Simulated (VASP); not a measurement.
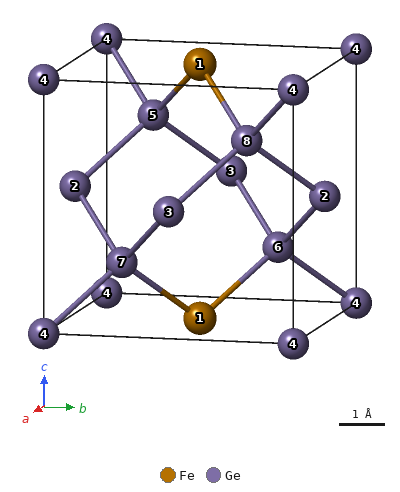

Figure 1. The structure as given in the input (ball-and-stick view of the cell of the calculation, seen slightly off an axis; atoms are numbered from 1 in the order of the input). Near neighbours in the crystal (not all of them lie inside the picture): Fe has 4 Ge at 2.49 Å; Ge has 4 Ge at 2.49 Å; Ge has 1 Fe at 2.49 Å and 3 Ge at 2.49 Å.

## Run report: FeGe7, geometry relaxation (part 1 of 3)

System: FeGe7 (defect cell, 8 atoms in the cell).
Method: Kohn-Sham DFT of a periodic cell, PBE, VASP PAW PBE potentials, recommended, spin-polarised (VASP 6.6.1).

The structure derives from an entry of the Crystallography Open Database.

## OSZICAR
```
N       E                     dE             d eps       ncg     rms          rms(c)
DAV:   1     0.123031333964E+04    0.12303E+04   -0.44865E+04 19627   0.395E+03
DAV:   2     0.209904453905E+03   -0.10204E+04   -0.98483E+03 16380   0.104E+03
DAV:   3    -0.179731230786E+02   -0.22788E+03   -0.21897E+03 16789   0.251E+02
DAV:   4    -0.401332024977E+02   -0.22160E+02   -0.21621E+02 18853   0.852E+01
DAV:   5    -0.409348993266E+02   -0.80170E+00   -0.79723E+00 18483   0.180E+01    0.172E+01
DAV:   6    -0.468087875707E+02   -0.58739E+01   -0.67252E+01 24800   0.385E+01    0.387E+01
DAV:   7    -0.378112148164E+02    0.89976E+01   -0.13369E+01 25259   0.378E+01    0.560E+00
DAV:   8    -0.379850970654E+02   -0.17388E+00   -0.31832E+00 20513   0.743E+00    0.619E+00
DAV:   9    -0.378844321238E+02    0.10066E+00   -0.79465E-01 19359   0.545E+00    0.291E+00
DAV:  10    -0.378563740606E+02    0.28058E-01   -0.12517E-01 18450   0.204E+00    0.176E+00
DAV:  11    -0.378541311248E+02    0.22429E-02   -0.10449E-01 24838   0.202E+00    0.886E-01
DAV:  12    -0.378516277719E+02    0.25034E-02   -0.17735E-02 20609   0.827E-01    0.187E-01
DAV:  13    -0.378520791423E+02   -0.45137E-03   -0.22781E-03 19372   0.482E-01    0.289E-01
DAV:  14    -0.378520519162E+02    0.27226E-04   -0.19368E-03 19244   0.426E-01    0.855E-02
DAV:  15    -0.378521271600E+02   -0.75244E-04   -0.36708E-04 18400   0.144E-01    0.498E-02
DAV:  16    -0.378521257041E+02    0.14559E-05   -0.42220E-05 20906   0.651E-02    0.202E-02
DAV:  17    -0.378521272458E+02   -0.15416E-05   -0.12794E-05 19374   0.454E-02    0.134E-02
DAV:  18    -0.378521279213E+02   -0.67553E-06   -0.10048E-05 17631   0.359E-02    0.491E-03
DAV:  19    -0.378521280163E+02   -0.94984E-07   -0.91628E-07  9036   0.116E-02
   1 F= -.37852128E+02 E0= -.37851264E+02  d E =-.378521E+02  mag=     2.3475
       N       E                     dE             d eps       ncg     rms          rms(c)
DAV:   1    -0.378880496923E+02   -0.35922E-01   -0.19274E+01 19389   0.203E+01    0.946E-01
DAV:   2    -0.379372295371E+02   -0.49180E-01   -0.46168E-01 19964   0.495E+00    0.185E+00
DAV:   3    -0.379239365544E+02    0.13293E-01   -0.73952E-02 24629   0.187E+00    0.474E-01
DAV:   4    -0.379243119570E+02   -0.37540E-03   -0.22802E-03 19003   0.644E-01    0.311E-01
DAV:   5    -0.379240394185E+02    0.27254E-03   -0.17583E-03 20555   0.301E-01    0.131E-01
DAV:   6    -0.379240996197E+02   -0.60201E-04   -0.61593E-04 18671   0.331E-01    0.608E-02
DAV:   7    -0.379241055631E+02   -0.59434E-05   -0.91190E-05 27489   0.918E-02    0.250E-02
DAV:   8    -0.379241135870E+02   -0.80239E-05   -0.22741E-05 19866   0.816E-02    0.126E-02
DAV:   9    -0.379241146747E+02   -0.10878E-05   -0.59988E-06 15238   0.394E-02    0.914E-03
DAV:  10    -0.379241155702E+02   -0.89541E-06   -0.22100E-06 11369   0.244E-02
   2 F= -.37924116E+02 E0= -.37924030E+02  d E =-.719876E-01  mag=     2.2230
       N       E                     dE             d eps       ncg     rms          rms(c)
DAV:   1    -0.378583436183E+02    0.65771E-01   -0.48998E+01 19339   0.335E+01    0.139E+00
DAV:   2    -0.379965720707E+02   -0.13823E+00   -0.13714E+00 19179   0.851E+00    0.253E+00
DAV:   3    -0.379675699058E+02    0.29002E-01   -0.19849E-01 24390   0.314E+00    0.625E-01
DAV:   4    -0.379680784636E+02   -0.50856E-03   -0.64454E-03 19102   0.135E+00    0.324E-01
DAV:   5    -0.379676679527E+02    0.41051E-03   -0.24121E-03 21078   0.479E-01    0.174E-01
DAV:   6    -0.379676691280E+02   -0.11754E-05   -0.12405E-03 18254   0.489E-01    0.814E-02
DAV:   7    -0.379676983768E+02   -0.29249E-04   -0.13548E-04 26793   0.205E-01    0.320E-02
DAV:   8    -0.379677138792E+02   -0.15502E-04   -0.99236E-05 19414   0.108E-01    0.197E-02
DAV:   9    -0.379677139206E+02   -0.41429E-07   -0.15875E-05 21042   0.482E-02    0.882E-03
DAV:  10    -0.379677151040E+02   -0.11834E-05   -0.38816E-06 13731   0.324E-02    0.518E-03
DAV:  11    -0.379677158027E+02   -0.69865E-06   -0.62364E-06 14616   0.326E-02
   3 F= -.37967716E+02 E0= -.37968223E+02  d E =-.115588E+00  mag=     2.1289
```

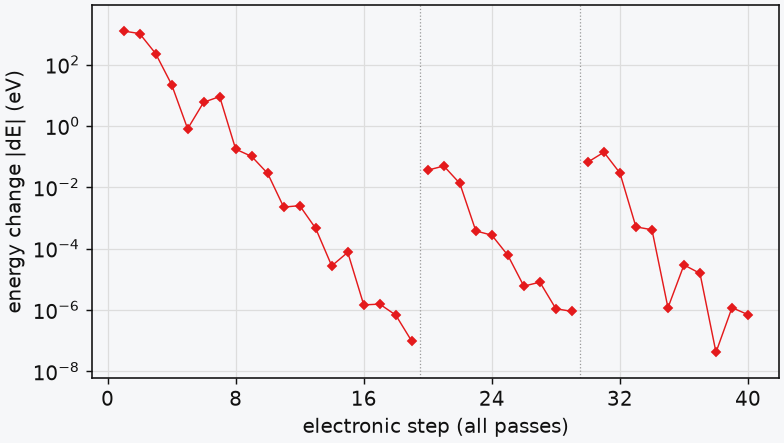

Figure 2. Convergence of the self-consistent field: energy change |dE| against the electronic step. Each stretch between dotted lines is the SCF of one geometry step of a relaxation. The 3 ionic steps take 10 to 19 electronic steps each. The density is held fixed in the first few steps, and dE rises again when its update begins.

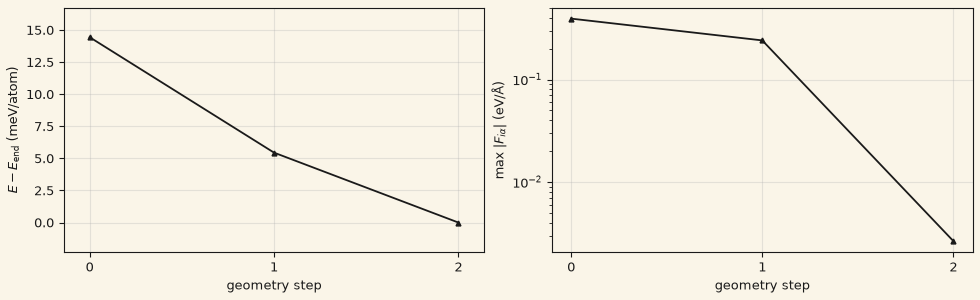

Figure 3. Progress of the relaxation, step by step (steps are counted from 0).

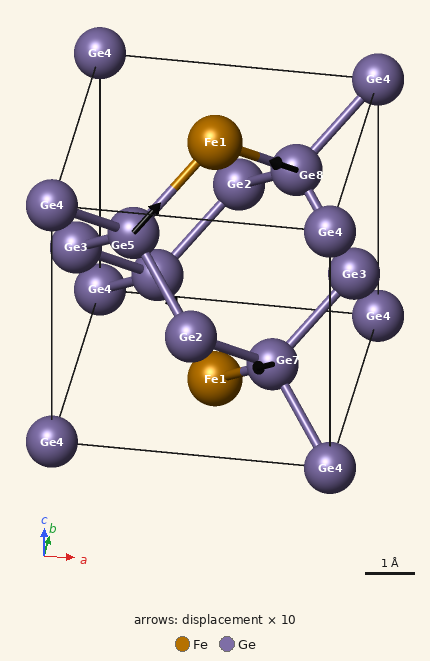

Figure 4. The starting structure with the displacements as black arrows, magnified 10 times (ball-and-stick view of the cell of the calculation, seen at an oblique angle). Over 2 geometry steps the energy falls by 14.4 meV per atom. Largest force component: 0.39 eV/Å at the start, 0.0026 eV/Å at the end. The largest moves, 0.085 Å, are those of Ge5, Ge6, Ge7 and Ge8. Fe stays in place. The cell stays as it was. Among the contacts that change: Fe1–Ge5 2.495 → 2.410 Å, Ge2–Ge5 2.495 → 2.524 Å. Among the angles that change: Ge5–Ge3–Ge7 109.5° → 113.1°. (Atoms are counted from 1 in the order of the input.)

## Parts of OUTCAR
```
AMIX = 0.2
   AMIX_MAG = 0.8
   EDIFF = 1E-6
   EDIFFG = -0.025
   ENCUT = 450
   GGA = PE
   IBRION = 2
   ISIF = 2
   ISMEAR = 1
   ISPIN = 2
   ISYM = 0
   LASPH = True
   LORBIT = 11
   LREAL = Auto
   NELM = 150
   NSW = 70
   PREC = Normal

 ion  position               nearest neighbor table
   1  0.500  0.500  0.000-   5 2.49   6 2.49   7 2.49   8 2.49
   2  0.500  0.000  0.500-   5 2.49   6 2.49   7 2.49   8 2.49
   3  0.000  0.500  0.500-   5 2.49   6 2.49   7 2.49   8 2.49
   4  0.000  0.000  0.000-   5 2.49   6 2.49   7 2.49   8 2.49
   5  0.250  0.250  0.750-   1 2.49   2 2.49   3 2.49   4 2.49
   6  0.250  0.750  0.250-   1 2.49   2 2.49   3 2.49   4 2.49
   7  0.750  0.250  0.250-   1 2.49   2 2.49   3 2.49   4 2.49
   8  0.750  0.750  0.750-   1 2.49   2 2.49   3 2.49   4 2.49

IMPORTANT INFORMATION: All symmetrisations will be switched off!
NOSYMM: (Re-)initialisation of all symmetry stuff for point group C_1.

----------------------------------------------------------------------------------------

                                     Primitive cell

  volume of cell :     191.2027

  direct lattice vectors                    reciprocal lattice vectors
     0.000000000  0.000000000 -5.761002000     0.000000000  0.000000000 -0.173580915
     0.000000000 -5.761002000  0.000000000     0.000000000 -0.173580915  0.000000000
    -5.761002000  0.000000000  0.000000000    -0.173580915  0.000000000  0.000000000

  length of vectors
     5.761002000  5.761002000  5.761002000     0.173580915  0.173580915  0.173580915

  position of ions in fractional coordinates (direct lattice)
     0.500000000  0.500000000  0.000000000
     0.500000000  0.000000000  0.500000000
     0.000000000  0.500000000  0.500000000
     0.000000000  0.000000000  0.000000000
     0.250000000  0.250000000  0.750000000
     0.250000000  0.750000000  0.250000000
     0.750000000  0.250000000  0.250000000
     0.750000000  0.750000000  0.750000000

  ion indices of the primitive-cell ions
   primitive index   ion index
                 1           1
                 2           2
                 3           3
                 4           4
                 5           5
                 6           6
                 7           7
                 8           8

----------------------------------------------------------------------------------------

 KPOINTS: k-points

Automatic generation of k-mesh.
 Grid dimensions read from file:
 generate k-points for:    5    5    5

 Generating k-lattice:

  Cartesian coordinates                     Fractional coordinates (reciprocal lattice)
     0.000000000  0.000000000 -0.034716183     0.200000000  0.000000000  0.000000000
     0.000000000 -0.034716183  0.000000000     0.000000000  0.200000000  0.000000000
    -0.034716183  0.000000000  0.000000000     0.000000000  0.000000000  0.200000000

  Length of vectors
     0.034716183  0.034716183  0.034716183

  Shift w.r.t. Gamma in fractional coordinates (k-lattice)
     0.000000000  0.000000000  0.000000000

 Subroutine IBZKPT returns following result:
 ===========================================

 Found     63 irreducible k-points:

 Following reciprocal coordinates:
            Coordinates               Weight
  0.000000  0.000000  0.000000      1.000000
  0.200000  0.000000  0.000000      2.000000
  0.000000  0.200000  0.000000      2.000000
  0.000000  0.000000  0.200000      2.000000
  0.400000  0.000000  0.000000      2.000000
  0.000000  0.400000  0.000000      2.000000
  0.000000  0.000000  0.400000      2.000000
  0.200000  0.200000  0.000000      2.000000
  0.000000  0.200000  0.200000      2.000000
  0.200000  0.000000  0.200000      2.000000
 -0.200000  0.200000  0.000000      2.000000
 -0.200000  0.000000  0.200000      2.000000
  0.000000 -0.200000  0.200000      2.000000
  0.400000  0.200000  0.000000      2.000000
  0.000000  0.400000  0.200000      2.000000
  0.200000  0.000000  0.400000      2.000000
 -0.200000  0.400000  0.000000      2.000000
 -0.400000  0.000000  0.200000      2.000000
  0.000000  0.200000  0.400000      2.000000
  0.000000 -0.400000  0.200000      2.000000
 -0.200000  0.000000  0.400000      2.000000
  0.400000  0.000000  0.200000      2.000000
  0.000000 -0.200000  0.400000      2.000000
  0.400000 -0.200000  0.000000      2.000000
 [... further k-points ...]
   k-points           NKPTS =     63   k-points in BZ     NKDIM =     63   number of bands    NBANDS=     65
   number of dos      NEDOS =    301   number of ions     NIONS =      8
   total plane-waves  NPLWV =  27000
   dimension x,y,z NGX =    30 NGY =   30 NGZ =   30
   dimension x,y,z NGXF=    60 NGYF=   60 NGZF=   60
   ions per type =               1   7
   NGX,Y,Z   is equivalent  to a cutoff of   8.66,  8.66,  8.66 a.u.
   NGXF,Y,Z  is equivalent  to a cutoff of  17.31, 17.31, 17.31 a.u.
 SYSTEM =  unknown system
   PREC   = normal    normal or accurate (medium, high low for compatibility)
   ISTART =      0    job   : 0-new  1-cont  2-samecut
   ICHARG =      2    charge: 1-file 2-atom 10-const
   ISPIN  =      2    spin polarized calculation?
   LNONCOLLINEAR =      F non collinear calculations
   LSORBIT =      F    spin-orbit coupling
   LASPH  =      T    aspherical Exc in radial PAW
   ENCUT  =  450.0 eV  33.07 Ry    5.75 a.u.   9.96  9.96  9.96*2*pi/ulx,y,z
   NELM   =    150;   NELMIN=  2; NELMDL= -5     # of ELM steps
   EDIFF  = 0.1E-05   stopping-criterion for ELM
   LREAL  =      T    real-space projection
   EDIFFG = -.3E-01   stopping-criterion for IOM
   NSW    =     70    number of steps for IOM
   IBRION =      2    ionic relax: 0-MD 1-quasi-New 2-CG
   NFREE  =      1    steps in history (QN), initial steepest desc. (CG)
   ISIF   =      2    stress and relaxation
   ISYM   =      0    0-nonsym 1-usesym 2-fastsym
   POTIM  = 0.5000    time-step for ionic-motion
   TEBEG  =    0.0;   TEEND  =   0.0 temperature during run
   PSTRESS=    0.0 pullay stress
   NELECT =     106.0000    total number of electrons
   NUPDOWN=      -1.0000    fix difference up-down
   EMIN   =  10.00;   EMAX   =-10.00  energy-range for DOS
   EFERMI =   0.00;   METHOD = LEGACY
   ISMEAR =     1;   SIGMA  =   0.10  broadening in eV -4-tet -1-fermi 0-gaus
   EFERMI_NEDOS =   21; number of points for ismear=-14 and -15
   IALGO  =     38    algorithm
   IMIX   =      4    mixing-type and parameters
     AMIX     =   0.20;   BMIX     =  0.00
     AMIX_MAG =   0.80;   BMIX_MAG =  0.00
  volume/ion in A,a.u.               =      23.90       161.29
  Fermi-wavevector in a.u.,A,eV,Ry     =   1.344865  2.541427 24.608346  1.808662
  Thomas-Fermi vector in A             =   2.472824
   LORBIT       =     11    0 simple, 1 ext, 2 COOP (PROOUT), +10 PAW based schemes
   GGA     = PE    functional components
   LHFCALC =     F    Hartree Fock is set to
   AEXX    =    0.0000 exact exchange contribution
   IVDW    =     0    specifies the selected vdW correction
   LEPSILON=     F    determine dielectric tensor
   LRPA    =     F    only Hartree local field effects (RPA)
 conjugate gradient relaxation of ions
 spin polarized calculation
 Methfessel and Paxton  Order N= 1 SIGMA  =   0.10
  energy-cutoff  :      450.00
  volume of cell :      191.20
 maximum number of plane-waves:      4158
   NGX = 19   NGY = 19   NGZ = 19

--------------------------------------- Ionic step        1  -------------------------------------------

 number of electron     106.0000813 magnetization       2.3485157

 Free energy of the ion-electron system (eV)
  ---------------------------------------------------
  ext. energy  EPLUGINS =         0.00000000
  ---------------------------------------------------
  free energy    TOTEN  =       -37.85212802 eV

  energy without entropy =      -37.84953508  energy(sigma->0) =      -37.85126371

------------------------ aborting loop because EDIFF is reached ----------------------------------------

  FORCE on cell =-STRESS in cart. coord.  units (eV):
  Direction    XX          YY          ZZ          XY          YZ          ZX
  --------------------------------------------------------------------------------------
  -------------------------------------------------------------------------------------
  Total       -1.9230539     -1.9219571     -1.9241006     -0.0000137     -0.0000300      0.0000097
  in kB      -16.1141711    -16.1049799    -16.1229416     -0.0001145     -0.0002512      0.0000814
  external PRESSURE =     -16.1140308 kB  Pullay stress =       0.0000000 kB

 VOLUME and BASIS-vectors are now :
 -----------------------------------------------------------------------------
  energy-cutoff  :      450.00
  volume of cell :      191.20
      direct lattice vectors                 reciprocal lattice vectors
     0.000000000  0.000000000 -5.761002000     0.000000000  0.000000000 -0.173580915
     0.000000000 -5.761002000  0.000000000     0.000000000 -0.173580915  0.000000000
    -5.761002000  0.000000000  0.000000000    -0.173580915  0.000000000  0.000000000

 POSITION                                       TOTAL-FORCE (eV/Angst)
 -----------------------------------------------------------------------------------
      0.00000     -2.88050     -2.88050         0.000003     -0.000001      0.000001
     -2.88050      0.00000     -2.88050         0.000001     -0.000001     -0.000000
     -2.88050     -2.88050      0.00000         0.000001      0.000001      0.000002
      0.00000      0.00000      0.00000         0.000002     -0.000001      0.000003
     -4.32075     -1.44025     -1.44025        -0.393082     -0.393129     -0.393036
     -1.44025     -4.32075     -1.44025         0.393081      0.393122     -0.393034
     -1.44025     -1.44025     -4.32075         0.393076     -0.393116      0.393028
     -4.32075     -4.32075     -4.32075        -0.393082      0.393125      0.393038
 -----------------------------------------------------------------------------------
    total drift:                               -0.000013      0.000007     -0.000008

  FREE ENERGIE OF THE ION-ELECTRON SYSTEM (eV)
  ---------------------------------------------------
  free  energy   TOTEN  =       -37.8521280163 eV

  energy  without entropy=      -37.8495350843  energy(sigma->0) =      -37.85126371

--------------------------------------- Ionic step        2  -------------------------------------------

 number of electron     106.0000533 magnetization       2.2240518

------------------------ aborting loop because EDIFF is reached ----------------------------------------

  FORCE on cell =-STRESS in cart. coord.  units (eV):
  Direction    XX          YY          ZZ          XY          YZ          ZX
  --------------------------------------------------------------------------------------
  -------------------------------------------------------------------------------------
  Total       -2.4411348     -2.4404318     -2.4418456      0.0000032      0.0000007     -0.0000010
  in kB      -20.4554133    -20.4495229    -20.4613695      0.0000272      0.0000058     -0.0000086
  external PRESSURE =     -20.4554353 kB  Pullay stress =       0.0000000 kB

 VOLUME and BASIS-vectors are now :
```

The PBE relaxation behind this (8 atoms in its input) took 10 min on 2 MPI ranks of Intel Xeon 6975P-C (Granite Rapids). Command: `mpirun -np 2 vasp_std > vasp.out`. The host was shared, so the time is rough.

Checking the settings:

The output of the VASP run above holds a warning:

```
You have a (more or less) 'small supercell' and for smaller cells
it is recommended to use the reciprocal-space projection scheme!
The real-space optimization is not efficient for small cells and it
is also less accurate ...
Therefore, set LREAL=.FALSE. in the INCAR file.
```

LREAL = Auto evaluates the projectors on a real-space grid. That approximation is meant to save time in large cells, and LREAL = .FALSE. avoids its error.

So the calculation was run again with this line in the INCAR, all else as before:

```
LREAL = .FALSE.
```

The warning no longer appears.

|  | first run | second run |
| --- | --- | --- |
| energy per atom, σ → 0 (eV) | -4.7460 | -4.7455 |

Here the values hardly move, which could only be known by checking.

Both runs used VASP 6.6.1, the later one in a build with local bug fixes. The second took 26 min on one core of an Intel Xeon Platinum 8375C, on a shared host.
